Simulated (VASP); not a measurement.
# Geometry relaxation, with input and output: NaF (part 4 of 4)

NaF (slab, 10 atoms in the cell); Kohn-Sham DFT of a periodic cell, PBE, VASP PAW PBE potentials, recommended, no spin polarisation (VASP 6.6.1); cutoff 520 eV, 8×6×1 k-mesh, Gaussian smearing of 0.03 eV. 

Geometry of the input (Å; fractional positions):
```
3.3191  0.0000  0.0000
0.0000  4.6939  0.0000
0.0000  0.0000  11.6381
Na 0.0000  0.0000  0.2148
Na 0.5000  0.5000  0.3574
Na 0.0000  0.0000  0.5000
Na 0.5000  0.5000  0.6426
Na 0.0000  0.0000  0.7852
F  0.0000  0.5000  0.2148
F  0.5000  0.0000  0.3574
F  0.0000  0.5000  0.5000
F  0.5000  0.0000  0.6426
F  0.0000  0.5000  0.7852
```

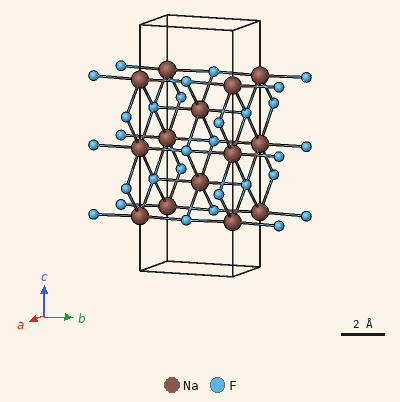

The geometry at step 7, counting from 0 (ball-and-stick view of the cell of the calculation, seen slightly off an axis; bonded neighbours outside the cell are drawn too).

Parts of OUTCAR, continued:
```
 k-point    20 :       0.5000    0.5000    0.0000
  band No.  band energies     occupation
      1     -23.8357      2.00000
      2     -23.8014      2.00000
      3     -23.6016      2.00000
      4     -23.5921      2.00000
      5     -23.5709      2.00000
      6     -23.5612      2.00000
      7     -23.1920      2.00000
      8     -23.1380      2.00000
      9     -22.8806      2.00000
     10     -22.8684      2.00000
     11     -22.6214      2.00000
     12     -22.6153      2.00000
     13     -22.5365      2.00000
     14     -22.3780      2.00000
     15     -22.3482      2.00000
     16     -22.0756      2.00000
     17     -22.0139      2.00000
     18     -21.9187      2.00000
     19     -21.4221      2.00000
     20     -21.3951      2.00000
     21      -5.1254      2.00000
     22      -4.8867      2.00000
     23      -4.8563      2.00000
     24      -4.5670      2.00000
     25      -4.5064      2.00000
     26      -4.3007      2.00000
     27      -4.0272      2.00000
     28      -4.0113      2.00000
     29      -3.8892      2.00000
     30      -3.5082      2.00000
     31      -3.4963      2.00000
     32      -3.4807      2.00000
     33      -3.4701      2.00000
     34      -3.2216      2.00000
     35      -3.1210      2.00000
     36       5.3616      0.00000
     37       6.0724      0.00000
     38       6.2933      0.00000
     39       7.2822      0.00000
     40       7.5373      0.00000
     41       7.7377      0.00000
     42       8.1597      0.00000

------------------------ aborting loop because EDIFF is reached ----------------------------------------

 vacuum level on the upper side and lower side of the slab       (xc-potential included)        -1.799        -1.790

  FORCE on cell =-STRESS in cart. coord.  units (eV):
  Direction    XX          YY          ZZ          XY          YZ          ZX
  --------------------------------------------------------------------------------------
  -------------------------------------------------------------------------------------
  Total        2.0763750     -3.4970573      0.0850598     -0.0000000      0.0000000      0.0000000
  in kB       18.3479940    -30.9019257      0.7516354     -0.0000000      0.0000000      0.0000000
  external PRESSURE =      -3.9340988 kB  Pullay stress =       0.0000000 kB

 VOLUME and BASIS-vectors are now :
 -----------------------------------------------------------------------------
  energy-cutoff  :      520.00
  volume of cell :      181.31
      direct lattice vectors                 reciprocal lattice vectors
     3.319060240  0.000000000  0.000000000     0.301290103  0.000000000  0.000000000
     0.000000000  4.693860000  0.000000000     0.000000000  0.213044275  0.000000000
     0.000000000  0.000000000 11.638111560     0.000000000  0.000000000  0.085924593

 POSITION                                       TOTAL-FORCE (eV/Angst)
 -----------------------------------------------------------------------------------
      0.00000      0.00000      2.61065         0.000000      0.000000     -0.000936
      1.65953      2.34693      4.11484         0.000000     -0.000000      0.003713
      0.00000      0.00000      5.81906         0.000000      0.000000     -0.000000
      1.65953      2.34693      7.52338         0.000000      0.000000     -0.003713
      0.00000      0.00000      9.02746        -0.000000      0.000000      0.000936
      0.00000      2.34693      2.55882         0.000000      0.000000     -0.000153
      1.65953      0.00000      4.13789         0.000000      0.000000     -0.000735
      0.00000      2.34693      5.81906         0.000000      0.000000     -0.000000
      1.65953      0.00000      7.50032         0.000000      0.000000      0.000735
      0.00000      2.34693      9.07929         0.000000      0.000000      0.000153
 -----------------------------------------------------------------------------------
    total drift:                                0.000000      0.000000     -0.288897

  FREE ENERGIE OF THE ION-ELECTRON SYSTEM (eV)
  ---------------------------------------------------
  free  energy   TOTEN  =       -41.6252789291 eV

  energy  without entropy=      -41.6252789291  energy(sigma->0) =      -41.62527893

 reached required accuracy - stopping structural energy minimisation

 vacuum level on the upper side and lower side of the slab         1.511         1.520
```

CONTCAR:
```
NaF
   1.00000000000000
     3.3190602400000002    0.0000000000000000    0.0000000000000000
     0.0000000000000000    4.6938599999999999    0.0000000000000000
     0.0000000000000000    0.0000000000000000   11.6381115600000005
  Na              F
     5     5
Direct
     0.0000000000000000    0.0000000000000000    0.2243191843171316
     0.5000000000000000    0.5000000000000000    0.3535657592551401
     0.0000000000000000    0.0000000000000000    0.5000000000000000
     0.5000000000000000    0.5000000000000000    0.6464429507448628
     0.0000000000000000    0.0000000000000000    0.7756808156828683
     0.0000000000000000    0.5000000000000000    0.2198657982042498
     0.5000000000000000    0.0000000000000000    0.3555465179390502
     0.0000000000000000    0.5000000000000000    0.5000000000000000
     0.5000000000000000    0.0000000000000000    0.6444621920609529
     0.0000000000000000    0.5000000000000000    0.7801342017957503

  0.00000000E+00  0.00000000E+00  0.00000000E+00
  0.00000000E+00  0.00000000E+00  0.00000000E+00
  0.00000000E+00  0.00000000E+00  0.00000000E+00
  0.00000000E+00  0.00000000E+00  0.00000000E+00
  0.00000000E+00  0.00000000E+00  0.00000000E+00
  0.00000000E+00  0.00000000E+00  0.00000000E+00
  0.00000000E+00  0.00000000E+00  0.00000000E+00
  0.00000000E+00  0.00000000E+00  0.00000000E+00
  0.00000000E+00  0.00000000E+00  0.00000000E+00
  0.00000000E+00  0.00000000E+00  0.00000000E+00
```

Trajectory as extended XYZ (Å, eV, eV/Å), 14 frames, from step=0 to step=13:
```
10
Lattice="3.3191 0.0000 0.0000 0.0000 4.6939 0.0000 0.0000 0.0000 11.6381" Properties=species:S:1:pos:R:3:forces:R:3 step=0 energy=-41.56344
Na    0.0000    0.0000    2.5000    0.0000   0.0000   0.3459
Na    1.6595    2.3469    4.1596    0.0000   0.0000  -0.2384
Na    0.0000    0.0000    5.8191    0.0000   0.0000   0.0000
Na    1.6595    2.3469    7.4786    0.0000   0.0000   0.2384
Na    0.0000    0.0000    9.1381    0.0000   0.0000  -0.3459
F     0.0000    2.3469    2.5000    0.0000   0.0000   0.0883
F     1.6595    0.0000    4.1596    0.0000   0.0000  -0.2359
F     0.0000    2.3469    5.8191    0.0000   0.0000   0.0000
F     1.6595    0.0000    7.4786    0.0000   0.0000   0.2359
F     0.0000    2.3469    9.1381    0.0000   0.0000  -0.0883
10
Lattice="3.3191 0.0000 0.0000 0.0000 4.6939 0.0000 0.0000 0.0000 11.6381" Properties=species:S:1:pos:R:3:forces:R:3 step=1 energy=-41.58436
Na    0.0000    0.0000    2.5167    0.0000   0.0000   0.2769
Na    1.6595    2.3469    4.1481    0.0000   0.0000  -0.2049
Na    0.0000    0.0000    5.8191    0.0000   0.0000   0.0000
Na    1.6595    2.3469    7.4901    0.0000   0.0000   0.2049
Na    3.3191    0.0000    9.1214    0.0000   0.0000  -0.2769
F     0.0000    2.3469    2.5043    0.0000   0.0000   0.0919
F     1.6595    0.0000    4.1482    0.0000   0.0000  -0.1713
F     0.0000    2.3469    5.8191    0.0000   0.0000   0.0000
F     1.6595    0.0000    7.4900    0.0000   0.0000   0.1713
F     0.0000    2.3469    9.1339    0.0000   0.0000  -0.0919
10
Lattice="3.3191 0.0000 0.0000 0.0000 4.6939 0.0000 0.0000 0.0000 11.6381" Properties=species:S:1:pos:R:3:forces:R:3 step=2 energy=-41.61837
Na    0.0000    0.0000    2.5668    0.0000   0.0000   0.0479
Na    1.6595    2.3469    4.1136    0.0000   0.0000  -0.1024
Na    0.0000    0.0000    5.8191    0.0000   0.0000   0.0000
Na    1.6595    2.3469    7.5246    0.0000   0.0000   0.1024
Na    0.0000    0.0000    9.0714    0.0000   0.0000  -0.0479
F     0.0000    2.3469    2.5170    0.0000   0.0000   0.0927
F     1.6595    0.0000    4.1141    0.0000   0.0000   0.0420
F     0.0000    2.3469    5.8191    0.0000   0.0000   0.0000
F     1.6595    0.0000    7.5242    0.0000   0.0000  -0.0420
F     0.0000    2.3469    9.1211    0.0000   0.0000  -0.0927
10
Lattice="3.3191 0.0000 0.0000 0.0000 4.6939 0.0000 0.0000 0.0000 11.6381" Properties=species:S:1:pos:R:3:forces:R:3 step=3 energy=-41.61972
Na    0.0000    0.0000    2.5795    0.0000   0.0000  -0.0170
Na    1.6595    2.3469    4.1048    0.0000   0.0000  -0.0776
Na    0.0000    0.0000    5.8191    0.0000   0.0000   0.0000
Na    1.6595    2.3469    7.5334    0.0000   0.0000   0.0776
Na    3.3191    0.0000    9.0586    0.0000   0.0000   0.0170
F     0.0000    2.3469    2.5203    0.0000   0.0000   0.0915
F     1.6595    0.0000    4.1054    0.0000   0.0000   0.1014
F     0.0000    2.3469    5.8191    0.0000   0.0000   0.0000
F     1.6595    0.0000    7.5329    0.0000   0.0000  -0.1014
F     0.0000    2.3469    9.1178    0.0000   0.0000  -0.0915
10
Lattice="3.3191 0.0000 0.0000 0.0000 4.6939 0.0000 0.0000 0.0000 11.6381" Properties=species:S:1:pos:R:3:forces:R:3 step=4 energy=-41.62248
Na    0.0000    0.0000    2.5815    0.0000   0.0000   0.0143
Na    1.6595    2.3469    4.0958    0.0000   0.0000  -0.0028
Na    0.0000    0.0000    5.8191    0.0000   0.0000   0.0000
Na    1.6595    2.3469    7.5424    0.0000   0.0000   0.0028
Na    0.0000    0.0000    9.0566    0.0000   0.0000  -0.0143
F     0.0000    2.3469    2.5289    0.0000   0.0000   0.0360
F     1.6595    0.0000    4.1116    0.0000   0.0000   0.0505
F     0.0000    2.3469    5.8191    0.0000   0.0000   0.0000
F     1.6595    0.0000    7.5266    0.0000   0.0000  -0.0505
F     0.0000    2.3469    9.1092    0.0000   0.0000  -0.0360
10
Lattice="3.3191 0.0000 0.0000 0.0000 4.6939 0.0000 0.0000 0.0000 11.6381" Properties=species:S:1:pos:R:3:forces:R:3 step=5 energy=-41.62281
Na    0.0000    0.0000    2.5825    0.0000   0.0000   0.0288
Na    1.6595    2.3469    4.0915    0.0000   0.0000   0.0339
Na    0.0000    0.0000    5.8191    0.0000   0.0000   0.0000
Na    1.6595    2.3469    7.5467    0.0000   0.0000  -0.0339
Na    3.3191    0.0000    9.0556    0.0000   0.0000  -0.0288
F     0.0000    2.3469    2.5331    0.0000   0.0000   0.0089
F     1.6595    0.0000    4.1146    0.0000   0.0000   0.0258
F     0.0000    2.3469    5.8191    0.0000   0.0000   0.0000
F     1.6595    0.0000    7.5236    0.0000   0.0000  -0.0258
F     0.0000    2.3469    9.1050    0.0000   0.0000  -0.0089
10
Lattice="3.3191 0.0000 0.0000 0.0000 4.6939 0.0000 0.0000 0.0000 11.6381" Properties=species:S:1:pos:R:3:forces:R:3 step=6 energy=-41.62328
Na    0.0000    0.0000    2.5854    0.0000   0.0000   0.0253
Na    1.6595    2.3469    4.0937    0.0000   0.0000   0.0306
Na    3.3191    0.0000    5.8191    0.0000   0.0000   0.0000
Na    1.6595    2.3469    7.5445    0.0000   0.0000  -0.0306
Na    0.0000    0.0000    9.0527    0.0000   0.0000  -0.0253
F     3.3191    2.3469    2.5348    0.0000   0.0000   0.0104
F     1.6595    0.0000    4.1177    0.0000   0.0000   0.0196
F     3.3191    2.3469    5.8191    0.0000   0.0000   0.0000
F     1.6595    0.0000    7.5206    0.0000   0.0000  -0.0196
F     0.0000    2.3469    9.1033    0.0000   0.0000  -0.0104
10
Lattice="3.3191 0.0000 0.0000 0.0000 4.6939 0.0000 0.0000 0.0000 11.6381" Properties=species:S:1:pos:R:3:forces:R:3 step=7 energy=-41.62433
Na    0.0000    0.0000    2.5940    0.0000   0.0000   0.0164
Na    1.6595    2.3469    4.1003    0.0000   0.0000   0.0213
Na    0.0000    0.0000    5.8191    0.0000   0.0000   0.0000
Na    1.6595    2.3469    7.5379    0.0000   0.0000  -0.0213
Na    3.3191    0.0000    9.0441    0.0000   0.0000  -0.0164
F     0.0000    2.3469    2.5400    0.0000   0.0000   0.0162
F     1.6595    0.0000    4.1268    0.0000   0.0000   0.0031
F     0.0000    2.3469    5.8191    0.0000   0.0000   0.0000
F     1.6595    0.0000    7.5114    0.0000   0.0000  -0.0031
F     3.3191    2.3469    9.0981    0.0000   0.0000  -0.0162
10
Lattice="3.3191 0.0000 0.0000 0.0000 4.6939 0.0000 0.0000 0.0000 11.6381" Properties=species:S:1:pos:R:3:forces:R:3 step=8 energy=-41.62479
Na    0.0000    4.6939    2.6113    0.0000   0.0000  -0.0002
Na    1.6595    2.3469    4.1135    0.0000   0.0000   0.0025
Na    3.3191    0.0000    5.8191    0.0000   0.0000   0.0000
Na    1.6595    2.3469    7.5247    0.0000   0.0000  -0.0025
Na    0.0000    0.0000    9.0268    0.0000   0.0000   0.0002
F     3.3191    2.3469    2.5505    0.0000   0.0000   0.0274
F     1.6595    4.6939    4.1451    0.0000   0.0000  -0.0342
F     3.3191    2.3469    5.8191    0.0000   0.0000   0.0000
F     1.6595    0.0000    7.4931    0.0000   0.0000   0.0342
F     0.0000    2.3469    9.0876    0.0000   0.0000  -0.0274
10
Lattice="3.3191 0.0000 0.0000 0.0000 4.6939 0.0000 0.0000 0.0000 11.6381" Properties=species:S:1:pos:R:3:forces:R:3 step=9 energy=-41.62488
Na    0.0000    0.0000    2.6064    0.0000   0.0000   0.0046
Na    1.6595    2.3469    4.1098    0.0000   0.0000   0.0085
Na    0.0000    0.0000    5.8191    0.0000   0.0000   0.0000
Na    1.6595    2.3469    7.5284    0.0000   0.0000  -0.0085
Na    0.0000    0.0000    9.0317    0.0000   0.0000  -0.0046
F     0.0000    2.3469    2.5475    0.0000   0.0000   0.0236
F     1.6595    0.0000    4.1400    0.0000   0.0000  -0.0248
F     0.0000    2.3469    5.8191    0.0000   0.0000   0.0000
F     1.6595    0.0000    7.4983    0.0000   0.0000   0.0248
F     0.0000    2.3469    9.0906    0.0000   0.0000  -0.0236
10
Lattice="3.3191 0.0000 0.0000 0.0000 4.6939 0.0000 0.0000 0.0000 11.6381" Properties=species:S:1:pos:R:3:forces:R:3 step=10 energy=-41.62522
Na    0.0000    0.0000    2.6108    0.0000   0.0000  -0.0088
Na    1.6595    2.3469    4.1143    0.0000   0.0000  -0.0037
Na    3.3191    0.0000    5.8191    0.0000   0.0000   0.0000
Na    1.6595    2.3469    7.5239    0.0000   0.0000   0.0037
Na    0.0000    0.0000    9.0273    0.0000   0.0000   0.0088
F     3.3191    2.3469    2.5549    0.0000   0.0000   0.0143
F     1.6595    0.0000    4.1378    0.0000   0.0000   0.0031
F     3.3191    2.3469    5.8191    0.0000   0.0000   0.0000
F     1.6595    0.0000    7.5004    0.0000   0.0000  -0.0031
F     0.0000    2.3469    9.0832    0.0000   0.0000  -0.0143
10
Lattice="3.3191 0.0000 0.0000 0.0000 4.6939 0.0000 0.0000 0.0000 11.6381" Properties=species:S:1:pos:R:3:forces:R:3 step=11 energy=-41.62523
Na    0.0000    0.0000    2.6115    0.0000   0.0000  -0.0115
Na    1.6595    2.3469    4.1150    0.0000   0.0000  -0.0061
Na    0.0000    0.0000    5.8191    0.0000   0.0000   0.0000
Na    1.6595    2.3469    7.5232    0.0000   0.0000   0.0061
Na    0.0000    0.0000    9.0266    0.0000   0.0000   0.0115
F     0.0000    2.3469    2.5561    0.0000   0.0000   0.0137
F     1.6595    0.0000    4.1375    0.0000   0.0000   0.0058
F     0.0000    2.3469    5.8191    0.0000   0.0000   0.0000
F     1.6595    0.0000    7.5007    0.0000   0.0000  -0.0058
F     0.0000    2.3469    9.0820    0.0000   0.0000  -0.0137
10
Lattice="3.3191 0.0000 0.0000 0.0000 4.6939 0.0000 0.0000 0.0000 11.6381" Properties=species:S:1:pos:R:3:forces:R:3 step=12 energy=-41.62524
Na    0.0000    4.6939    2.6099    0.0000   0.0000   0.0080
Na    1.6595    2.3469    4.1147    0.0000   0.0000   0.0109
Na    3.3191    0.0000    5.8191    0.0000   0.0000   0.0000
Na    1.6595    2.3469    7.5235    0.0000   0.0000  -0.0109
Na    0.0000    0.0000    9.0282    0.0000   0.0000  -0.0080
F     3.3191    2.3469    2.5612    0.0000   0.0000  -0.0127
F     1.6595    0.0000    4.1383    0.0000   0.0000  -0.0054
F     3.3191    2.3469    5.8191    0.0000   0.0000   0.0000
F     1.6595    0.0000    7.4999    0.0000   0.0000   0.0054
F     0.0000    2.3469    9.0769    0.0000   0.0000   0.0127
10
Lattice="3.3191 0.0000 0.0000 0.0000 4.6939 0.0000 0.0000 0.0000 11.6381" Properties=species:S:1:pos:R:3:forces:R:3 step=13 energy=-41.62528
Na    0.0000    0.0000    2.6107    0.0000   0.0000  -0.0009
Na    1.6595    2.3469    4.1148    0.0000   0.0000   0.0037
Na    0.0000    0.0000    5.8191    0.0000   0.0000   0.0000
Na    1.6595    2.3469    7.5234    0.0000   0.0000  -0.0037
Na    0.0000    0.0000    9.0275    0.0000   0.0000   0.0009
F     0.0000    2.3469    2.5588    0.0000   0.0000  -0.0002
F     1.6595    0.0000    4.1379    0.0000   0.0000  -0.0007
F     0.0000    2.3469    5.8191    0.0000   0.0000   0.0000
F     1.6595    0.0000    7.5003    0.0000   0.0000   0.0007
F     0.0000    2.3469    9.0793    0.0000   0.0000   0.0002
```

Summary:

```tsv
quantity	value
outcome	converged
electrons treated	70
free energy	−41.6253 eV
Fermi energy	−2.714 eV
gap on the k-point mesh	4.36 eV
final volume	181.31 Å³
largest force (length of the vector) at the end	0.004 eV/Å
wall time	8.9 min (CPU time 34 min)
peak memory	0.35 GiB
```

Hardware: 4 MPI ranks of Intel Xeon Platinum 8175M (Skylake/Cascade Lake). The host was shared with other jobs.

A closer look at the VASP input:

There is a warning in the output of the VASP run above:

```
The minimum charge density times volume of the cell along the axis
of the dipole correction is larger 1E-1, which could mean that your
workfunction is not accurate as there is no field free region in
your cell. Please consider either increasing the size of your cell
along the dipole correction (vacuum dimension) or perhaps
increasing the precision of your calculation.
```

The vacuum is too thin. The density hasn't died away where the dipole correction puts its step in the potential, so the correction isn't reliable.

The run was repeated with 8 Å more vacuum around the slab, and nothing else changed.

The warning no longer appears.

|  | first run | second run |
| --- | --- | --- |
| gap on the k mesh (eV) | 4.36 | 4.76 |
| energy per atom, σ → 0 (eV) | -4.1625 | -4.1643 |

With the change the gap rises by 0.40 eV. As far as this setting goes, the second run's values are the better ones. The other settings are as before, and weren't tested.

Both runs used VASP 6.6.1, the later one in a build with local bug fixes that don't change this comparison. The second took 25 min on one core of an Intel Xeon 6975P-C, on a shared host.

The run was started with:

```sh
cat potpaw_PBE.64/Na_pv/POTCAR potpaw_PBE.64/F/POTCAR > POTCAR
mpirun -np 4 vasp_std > vasp.out
```
